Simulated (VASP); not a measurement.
**Electronic-structure run of TiN**

- system: TiN (Fm-3m, 2 atoms in the cell)
- method: Kohn-Sham DFT of a periodic cell, PBE, VASP PAW PBE potentials, recommended, no spin polarisation (VASP 6.6.1)

The structure derives from an entry of the Crystallography Open Database.

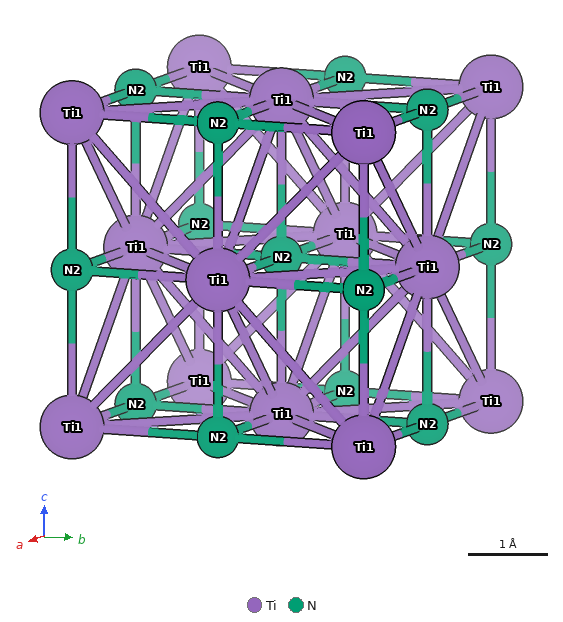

The structure (ball-and-stick view of the cell 4 times as large as that of the calculation, set on its symmetry axes, seen slightly off an axis; atoms are numbered from 1 in the order of the input). An atom can appear more than once, as a periodic image. Near neighbours in the periodic cell (some may lie outside the picture): Ti has 6 N at 2.03 Å and 12 Ti at 2.87 Å; N has 6 Ti at 2.03 Å.

## INCAR
```
PREC = Accurate
ENCUT = 250
EDIFF = 1E-7
ISMEAR = 0
SIGMA = 0.02
LREAL = False
LASPH = True
NELM = 80
ALGO = Normal
ISIF = 2
LWAVE = False
LCHARG = False
LMAXMIX = 4
GGA = PE
NBANDS = 16
```

## KPOINTS
```
Automatic mesh
0
Gamma
  12 12 12
```

## KPOINTS_OPT
```
path GXWKGLUWLK,UX
15
line-mode
reciprocal
 0.0000000000  0.0000000000  0.0000000000  G
 0.5000000000  0.0000000000  0.5000000000  X

 0.5000000000  0.0000000000  0.5000000000  X
 0.5000000000  0.2500000000  0.7500000000  W

 0.5000000000  0.2500000000  0.7500000000  W
 0.3750000000  0.3750000000  0.7500000000  K

 0.3750000000  0.3750000000  0.7500000000  K
 0.0000000000  0.0000000000  0.0000000000  G

 0.0000000000  0.0000000000  0.0000000000  G
 0.5000000000  0.5000000000  0.5000000000  L

 0.5000000000  0.5000000000  0.5000000000  L
 0.6250000000  0.2500000000  0.6250000000  U

 0.6250000000  0.2500000000  0.6250000000  U
 0.5000000000  0.2500000000  0.7500000000  W

 0.5000000000  0.2500000000  0.7500000000  W
 0.5000000000  0.5000000000  0.5000000000  L

 0.5000000000  0.5000000000  0.5000000000  L
 0.3750000000  0.3750000000  0.7500000000  K

 0.6250000000  0.2500000000  0.6250000000  U
 0.5000000000  0.0000000000  0.5000000000  X
```

## POSCAR
```
TiN                                     
1.0
    0.0000000000      2.0282882291      2.0282882291
    2.0282882291     -0.0000000000      2.0282882291
    2.0282882291      2.0282882291     -0.0000000000
  Ti              N             
     1     1
Direct
     0.0000000000000000    1.0000000000000000    1.0000000000000000
     0.5000000000000000    0.5000000000000000    0.5000000000000000
```

Machine: 1 thread of Intel Xeon (Sapphire Rapids), 256 GiB of memory available, shared host.

Command:
```bash
cat potpaw_PBE.64/Ti_sv/POTCAR potpaw_PBE.64/N/POTCAR > POTCAR
mpirun -np 1 vasp_std > vasp.out
```

## OSZICAR
```
N       E                     dE             d eps       ncg     rms          rms(c)
DAV:   1     0.711659269704E+02    0.71166E+02   -0.51338E+03  2536   0.816E+02
DAV:   2    -0.208391254668E+02   -0.92005E+02   -0.87376E+02  2472   0.246E+02
DAV:   3    -0.234398195705E+02   -0.26007E+01   -0.25843E+01  2760   0.446E+01
DAV:   4    -0.234735070279E+02   -0.33687E-01   -0.33657E-01  2776   0.467E+00
DAV:   5    -0.234741935388E+02   -0.68651E-03   -0.68651E-03  2752   0.542E-01    0.226E+01
DAV:   6    -0.195023645123E+02    0.39718E+01   -0.91571E+00  2992   0.488E+01    0.835E+00
DAV:   7    -0.193594417382E+02    0.14292E+00   -0.63672E-01  2840   0.100E+01    0.651E+00
DAV:   8    -0.193755703212E+02   -0.16129E-01   -0.24946E-01  3856   0.671E+00    0.314E+00
DAV:   9    -0.193456154040E+02    0.29955E-01   -0.33170E-02  3000   0.292E+00    0.108E+00
DAV:  10    -0.193425721026E+02    0.30433E-02   -0.18529E-02  2880   0.182E+00    0.288E-01
DAV:  11    -0.193422612543E+02    0.31085E-03   -0.13753E-03  2392   0.373E-01    0.545E-02
DAV:  12    -0.193422472593E+02    0.13995E-04   -0.53934E-05  3008   0.915E-02    0.199E-02
DAV:  13    -0.193422483100E+02   -0.10507E-05   -0.52625E-06  2992   0.310E-02    0.486E-03
DAV:  14    -0.193422500350E+02   -0.17250E-05   -0.18606E-07  2496   0.387E-03    0.238E-03
DAV:  15    -0.193422502743E+02   -0.23926E-06   -0.41291E-08  1840   0.176E-03    0.515E-04
DAV:  16    -0.193422500920E+02    0.18229E-06   -0.51327E-09  1344   0.984E-04    0.137E-04
DAV:  17    -0.193422500113E+02    0.80704E-07   -0.78057E-10  1264   0.389E-04
   1 F= -.19342250E+02 E0= -.19342044E+02  d E =-.412108E-03
       N       E                     dE             ncg
DAV:   1    -0.502788757445E+04   -0.34226E+05     2520
DAV:   2    -0.113475428517E+05   -0.63197E+04     2600
DAV:   3    -0.115251225870E+05   -0.17758E+03     2712
DAV:   4    -0.115267965352E+05   -0.16739E+01     2704
DAV:   5    -0.115268155530E+05   -0.19018E-01     2688
DAV:   6    -0.115268158498E+05   -0.29680E-03     2816
DAV:   7    -0.115268158555E+05   -0.56520E-05     2704
DAV:   8    -0.115268158556E+05   -0.10306E-06     2200
DAV:   9    -0.115268158556E+05   -0.11200E-07     1728
       N       E                     dE             ncg
DAV:   1    -0.563570879453E+04   -0.46114E+05     2584
DAV:   2    -0.118135634772E+05   -0.61779E+04     2544
DAV:   3    -0.119814190399E+05   -0.16786E+03     2744
DAV:   4    -0.119831412133E+05   -0.17222E+01     2784
DAV:   5    -0.119831732693E+05   -0.32056E-01     2672
DAV:   6    -0.119831741562E+05   -0.88688E-03     2832
DAV:   7    -0.119831741836E+05   -0.27395E-04     2608
DAV:   8    -0.119831741848E+05   -0.12135E-05     2408
DAV:   9    -0.119831741849E+05   -0.64962E-07     1728
       N       E                     dE             ncg
DAV:   1     0.370587783481E+05   -0.40019E+04      224
DAV:   2     0.366090686280E+05   -0.44971E+03      208
DAV:   3     0.365976492245E+05   -0.11419E+02      208
DAV:   4     0.365975848100E+05   -0.64415E-01      232
DAV:   5     0.365975843678E+05   -0.44215E-03      224
DAV:   6     0.365975843633E+05   -0.45470E-05      232
DAV:   7     0.365975843632E+05   -0.55166E-07      192
```

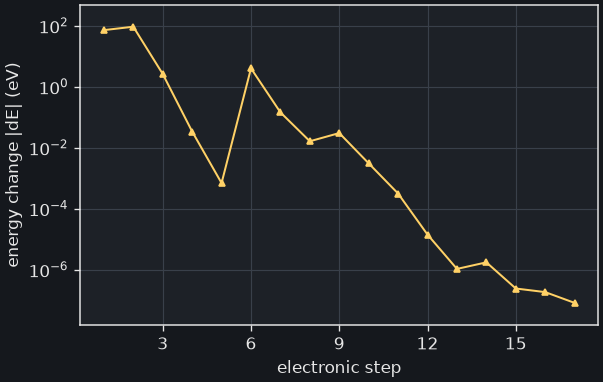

Convergence of the self-consistent field: energy change |dE| against the electronic step. It takes 17 electronic steps. The density is held fixed in the first few steps, and dE rises again when its update begins.

## Parts of OUTCAR
```
PREC = Accurate
   ENCUT = 250
   EDIFF = 1E-7
   ISMEAR = 0
   LREAL = False
   LASPH = True
   NELM = 80
   ISIF = 2
   GGA = PE

 ion  position               nearest neighbor table
   1  0.000  0.000  0.000-   2 2.03   2 2.03   2 2.03   2 2.03   2 2.03   2 2.03
   2  0.500  0.500  0.500-   1 2.03   1 2.03   1 2.03   1 2.03   1 2.03   1 2.03

  LATTYP: Found a face centered cubic cell.
 ALAT       =     4.0565764582

  Lattice vectors:

 A1 = (   0.0000000000,   2.0282882291,   2.0282882291)
 A2 = (   2.0282882291,   0.0000000000,   2.0282882291)
 A3 = (   2.0282882291,   2.0282882291,   0.0000000000)

Analysis of symmetry for initial positions (statically):
=====================================================================
 Subroutine PRICEL returns:
 Original cell was already a primitive cell.

 Routine SETGRP: Setting up the symmetry group for a
 face centered cubic supercell.

 Subroutine GETGRP returns: Found 48 space group operations
 (whereof 48 operations were pure point group operations)
 out of a pool of 48 trial point group operations.

The static configuration has the point symmetry O_h .

Analysis of symmetry for dynamics (positions and initial velocities):
=====================================================================
 Subroutine PRICEL returns:
 Original cell was already a primitive cell.

 Routine SETGRP: Setting up the symmetry group for a
 face centered cubic supercell.

 Subroutine GETGRP returns: Found 48 space group operations
 (whereof 48 operations were pure point group operations)
 out of a pool of 48 trial point group operations.

The dynamic configuration has the point symmetry O_h .

 Subroutine INISYM returns: Found 48 space group operations
 (whereof 48 operations are pure point group operations),
 and found     1 'primitive' translations

----------------------------------------------------------------------------------------

                                     Primitive cell

  volume of cell :      16.6886

  direct lattice vectors                    reciprocal lattice vectors
     0.000000000  2.028288229  2.028288229    -0.246513288  0.246513288  0.246513288
     2.028288229  0.000000000  2.028288229     0.246513288 -0.246513288  0.246513288
     2.028288229  2.028288229  0.000000000     0.246513288  0.246513288 -0.246513288

  length of vectors
     2.868432722  2.868432722  2.868432722     0.426973539  0.426973539  0.426973539

  position of ions in fractional coordinates (direct lattice)
     0.000000000  0.000000000  0.000000000
     0.500000000  0.500000000  0.500000000

  ion indices of the primitive-cell ions
   primitive index   ion index
                 1           1
                 2           2

----------------------------------------------------------------------------------------

 KPOINTS: Automatic mesh

Automatic generation of k-mesh.
 Grid dimensions read from file:
 generate k-points for:   12   12   12

 Generating k-lattice:

  Cartesian coordinates                     Fractional coordinates (reciprocal lattice)
    -0.020542774  0.020542774  0.020542774     0.083333333  0.000000000  0.000000000
     0.020542774 -0.020542774  0.020542774     0.000000000  0.083333333  0.000000000
     0.020542774  0.020542774 -0.020542774     0.000000000  0.000000000  0.083333333

  Length of vectors
     0.035581128  0.035581128  0.035581128

  Shift w.r.t. Gamma in fractional coordinates (k-lattice)
     0.000000000  0.000000000  0.000000000

 Subroutine IBZKPT returns following result:
 ===========================================

 Found     72 irreducible k-points:

 Following reciprocal coordinates:
            Coordinates               Weight
  0.000000  0.000000  0.000000      1.000000
  0.083333  0.000000  0.000000      8.000000
  0.166667  0.000000  0.000000      8.000000
  0.250000  0.000000  0.000000      8.000000
  0.333333  0.000000  0.000000      8.000000
  0.416667  0.000000  0.000000      8.000000
  0.500000  0.000000  0.000000      4.000000
  0.083333  0.083333  0.000000      6.000000
  0.166667  0.083333  0.000000     24.000000
  0.250000  0.083333  0.000000     24.000000
  0.333333  0.083333  0.000000     24.000000
  0.416667  0.083333  0.000000     24.000000
  0.500000  0.083333  0.000000     24.000000
 -0.416667  0.083333  0.000000     24.000000
 -0.333333  0.083333  0.000000     24.000000
 -0.250000  0.083333  0.000000     24.000000
 -0.166667  0.083333  0.000000     24.000000
 -0.083333  0.083333  0.000000     12.000000
  0.166667  0.166667  0.000000      6.000000
  0.250000  0.166667  0.000000     24.000000
  0.333333  0.166667  0.000000     24.000000
  0.416667  0.166667  0.000000     24.000000
  0.500000  0.166667  0.000000     24.000000
 -0.416667  0.166667  0.000000     24.000000
 [... further k-points ...]
   k-points           NKPTS =     72   k-points in BZ     NKDIM =     72   number of bands    NBANDS=     16
   number of dos      NEDOS =    301   number of ions     NIONS =      2
   total plane-waves  NPLWV =   4096
   dimension x,y,z NGX =    16 NGY =   16 NGZ =   16
   dimension x,y,z NGXF=    32 NGYF=   32 NGZF=   32
   ions per type =               1   1
   NGX,Y,Z   is equivalent  to a cutoff of   9.27,  9.27,  9.27 a.u.
   NGXF,Y,Z  is equivalent  to a cutoff of  18.55, 18.55, 18.55 a.u.
 SYSTEM =  unknown system
   PREC   = accura    normal or accurate (medium, high low for compatibility)
   ISTART =      0    job   : 0-new  1-cont  2-samecut
   ICHARG =      2    charge: 1-file 2-atom 10-const
   ISPIN  =      1    spin polarized calculation?
   LNONCOLLINEAR =      F non collinear calculations
   LSORBIT =      F    spin-orbit coupling
   LASPH  =      T    aspherical Exc in radial PAW
   ENCUT  =  250.0 eV  18.37 Ry    4.29 a.u.   3.70  3.70  3.70*2*pi/ulx,y,z
   NELM   =     80;   NELMIN=  2; NELMDL= -5     # of ELM steps
   EDIFF  = 0.1E-06   stopping-criterion for ELM
   LREAL  =      F    real-space projection
   EDIFFG = 0.1E-05   stopping-criterion for IOM
   NSW    =      0    number of steps for IOM
   IBRION =     -1    ionic relax: 0-MD 1-quasi-New 2-CG
   NFREE  =      0    steps in history (QN), initial steepest desc. (CG)
   ISIF   =      2    stress and relaxation
   ISYM   =      2    0-nonsym 1-usesym 2-fastsym
   POTIM  = 0.5000    time-step for ionic-motion
   TEBEG  =    0.0;   TEEND  =   0.0 temperature during run
   PSTRESS=    0.0 pullay stress
   NELECT =      17.0000    total number of electrons
   NUPDOWN=      -1.0000    fix difference up-down
   EMIN   =  10.00;   EMAX   =-10.00  energy-range for DOS
   EFERMI =   0.00;   METHOD = LEGACY
   ISMEAR =     0;   SIGMA  =   0.02  broadening in eV -4-tet -1-fermi 0-gaus
   EFERMI_NEDOS =   21; number of points for ismear=-14 and -15
   IALGO  =     38    algorithm
   IMIX   =      4    mixing-type and parameters
     AMIX     =   0.40;   BMIX     =  1.00
     AMIX_MAG =   1.60;   BMIX_MAG =  1.00
  volume/ion in A,a.u.               =       8.34        56.31
  Fermi-wavevector in a.u.,A,eV,Ry     =   1.647219  3.112793 36.917123  2.713332
  Thomas-Fermi vector in A             =   2.736715
   LORBIT       =      0    0 simple, 1 ext, 2 COOP (PROOUT), +10 PAW based schemes
   GGA     = PE    functional components
   LHFCALC =     F    Hartree Fock is set to
   AEXX    =    0.0000 exact exchange contribution
   IVDW    =     0    specifies the selected vdW correction
   LEPSILON=     F    determine dielectric tensor
   LRPA    =     F    only Hartree local field effects (RPA)
 non-spin polarized calculation
 Gauss-broadening in eV      SIGMA  =   0.02
  energy-cutoff  :      250.00
  volume of cell :       16.69
 maximum number of plane-waves:       169
   NGX =  7   NGY =  7   NGZ =  7

 number of electron      17.0000023 magnetization

 Free energy of the ion-electron system (eV)
  ---------------------------------------------------
  ext. energy  EPLUGINS =         0.00000000
  ---------------------------------------------------
  free energy    TOTEN  =       -19.34225001 eV

  energy without entropy =      -19.34183790  energy(sigma->0) =      -19.34204396

 E-fermi :  13.3828     XC(G=0): -13.7869

 val. band max:       13.3822172192   @ k =   0.1667   0.0000   0.0000
 cond. band min:      13.4504471673   @ k =  -0.0833   0.0833   0.0000
 fundamental gap:      0.0682299481
 Fermi energy:        13.3828364069

 k-point     1 :       0.0000    0.0000    0.0000
  band No.  band energies     occupation
      1     -44.2320      2.00000
      2     -20.0994      2.00000
      3     -20.0994      2.00000
      4     -20.0994      2.00000
      5      -4.7600      2.00000
      6      11.0884      2.00000
      7      11.0884      2.00000
      8      11.0884      2.00000
      9      12.6704      2.00000
     10      12.6704      2.00000
     11      12.6704      2.00000
     12      14.1309      0.00000
     13      14.1309      0.00000
     14      20.2311      0.00000
     15      26.9783      0.00000
     16      35.1475      0.00000

 k-point     2 :       0.0833    0.0000    0.0000
  band No.  band energies     occupation
      1     -44.2188      2.00000
      2     -20.1759      2.00000
      3     -20.1050      2.00000
      4     -20.1050      2.00000
      5      -4.5668      2.00000
      6      10.4171      2.00000
      7      10.5932      2.00000
      8      10.5932      2.00000
      9      12.9231      2.00000
     10      12.9231      2.00000
     11      13.1462      2.00000
     12      14.8288      0.00000
     13      14.8288      0.00000
     14      20.6038      0.00000
     15      27.2044      0.00000
     16      34.9225      0.00000

 k-point     3 :       0.1667    0.0000    0.0000
  band No.  band energies     occupation
      1     -44.1876      2.00000
      2     -20.3801      2.00000
      3     -20.1202      2.00000
      4     -20.1202      2.00000
      5      -4.1072      2.00000
      6       8.9186      2.00000
      7       9.4990      2.00000
      8       9.4990      2.00000
      9      13.3822      1.03494
     10      13.3822      1.03492
     11      13.7225      0.00000
     12      16.2342      0.00000
     13      16.2342      0.00000
     14      21.4594      0.00000
     15      27.4924      0.00000
     16      34.1204      0.00000

 k-point     4 :       0.2500    0.0000    0.0000
  band No.  band energies     occupation
      1     -44.1433      2.00000
      2     -20.6492      2.00000
      3     -20.1407      2.00000
      4     -20.1407      2.00000
      5      -3.4309      2.00000
      6       7.3705      2.00000
      7       8.5232      2.00000
      8       8.5232      2.00000
      9      14.0198      0.00000
     10      14.0198      0.00000
     11      14.3275      0.00000
     12      17.7412      0.00000
     13      17.7413      0.00000
     14      22.1585      0.00000
     15      27.6161      0.00000
     16      32.6790      0.00000

 k-point     5 :       0.3333    0.0000    0.0000
  band No.  band energies     occupation
      1     -44.0992      2.00000
      2     -20.9085      2.00000
      3     -20.1611      2.00000
      4     -20.1611      2.00000
      5      -2.6728      2.00000
      6       5.9247      2.00000
      7       7.7715      2.00000
      8       7.7715      2.00000
      9      14.7189      0.00000
     10      14.7189      0.00000
     11      15.0519      0.00000
     12      19.0707      0.00000
     13      19.0707      0.00000
     14      21.7873      0.00000
     15      28.1385      0.00000
     16      31.0176      0.00000

 [... the levels of 18 k-points are left out ...]

 k-point    24 :      -0.4167    0.1667    0.0000
  band No.  band energies     occupation
      1     -44.0360      2.00000
      2     -21.0437      2.00000
      3     -20.3666      2.00000
      4     -20.2180      2.00000
      5      -2.0981      2.00000
      6       5.1684      2.00000
      7       7.4091      2.00000
      8       7.4388      2.00000
      9      14.9873      0.00000
     10      15.3907      0.00000
     11      16.0677      0.00000
     12      18.9508      0.00000
     13      20.0444      0.00000
     14      22.4301      0.00000
     15      27.9562      0.00000
     16      29.5822      0.00000

 [... further k-points ...]

------------------------ aborting loop because EDIFF is reached ----------------------------------------

  FORCE on cell =-STRESS in cart. coord.  units (eV):
  Direction    XX          YY          ZZ          XY          YZ          ZX
  --------------------------------------------------------------------------------------
  -------------------------------------------------------------------------------------
  Total       -0.3027784     -0.3027784     -0.3027784      0.0000000      0.0000000     -0.0000000
  in kB      -29.0680854    -29.0680854    -29.0680854      0.0000000      0.0000000     -0.0000000
  external PRESSURE =     -29.0680854 kB  Pullay stress =       0.0000000 kB

 VOLUME and BASIS-vectors are now :
 -----------------------------------------------------------------------------
  energy-cutoff  :      250.00
  volume of cell :       16.69
      direct lattice vectors                 reciprocal lattice vectors
     0.000000000  2.028288229  2.028288229    -0.246513288  0.246513288  0.246513288
     2.028288229  0.000000000  2.028288229     0.246513288 -0.246513288  0.246513288
     2.028288229  2.028288229  0.000000000     0.246513288  0.246513288 -0.246513288

 POSITION                                       TOTAL-FORCE (eV/Angst)
 -----------------------------------------------------------------------------------
      0.00000      0.00000      0.00000         0.000000     -0.000000      0.000000
      2.02829      2.02829      2.02829        -0.000000      0.000000     -0.000000
 -----------------------------------------------------------------------------------
    total drift:                                0.000000     -0.000000      0.000000

  FREE ENERGIE OF THE ION-ELECTRON SYSTEM (eV)
  ---------------------------------------------------
  free  energy   TOTEN  =       -19.3422500113 eV

  energy  without entropy=      -19.3418379035  energy(sigma->0) =      -19.34204396
```

## CONTCAR
```
TiN
   1.00000000000000
     0.0000000000000000    2.0282882291000002    2.0282882291000002
     2.0282882291000002    0.0000000000000000    2.0282882291000002
     2.0282882291000002    2.0282882291000002    0.0000000000000000
  Ti              N
     1     1
Direct
     0.0000000000000000    0.0000000000000000    0.0000000000000000
     0.5000000000000000    0.5000000000000000    0.5000000000000000

  0.00000000E+00  0.00000000E+00  0.00000000E+00
  0.00000000E+00  0.00000000E+00  0.00000000E+00
```

## Results in brief

- outcome: converged
- space group (tolerance 0.01 Å): Fm-3m (225)
- electrons treated: 17
- free energy: −19.3423 eV
- gap on the k-point mesh: none (metallic)
- gap on the band path: 0.00 eV
- pressure: −2.91 GPa
- largest force (length of the vector): under 0.001 eV/Å
- wall time: 10 s
- peak memory: 0.12 GiB

The cell holds an odd number of electrons but the run has no spin polarisation.

A closer look at the VASP input:

There is a fault in the input of the VASP run above. ENCUT = 250 eV lies below the default cutoff (ENMAX) of the N potential. An incomplete basis shows most in the stress, where it acts as a false pressure (Pulay stress), and so also in a relaxed cell. The usual choice for stresses is about 1.3 times the largest ENMAX.

So the calculation was run again with this line in the INCAR, all else as before:

```
ENCUT = 520
```

|  | first run | second run |
| --- | --- | --- |
| pressure (GPa) | -2.91 | 51.48 |

With the change the pressure rises by 54.39 GPa. As far as this setting goes, the second run's values are the better ones. The other settings and the input cell are as before, and weren't tested.

Both runs used VASP 6.6.1, the later one in a build with local bug fixes that don't change this comparison. The second took 21 s on one core of an Intel Xeon 6975P-C, on a shared host.
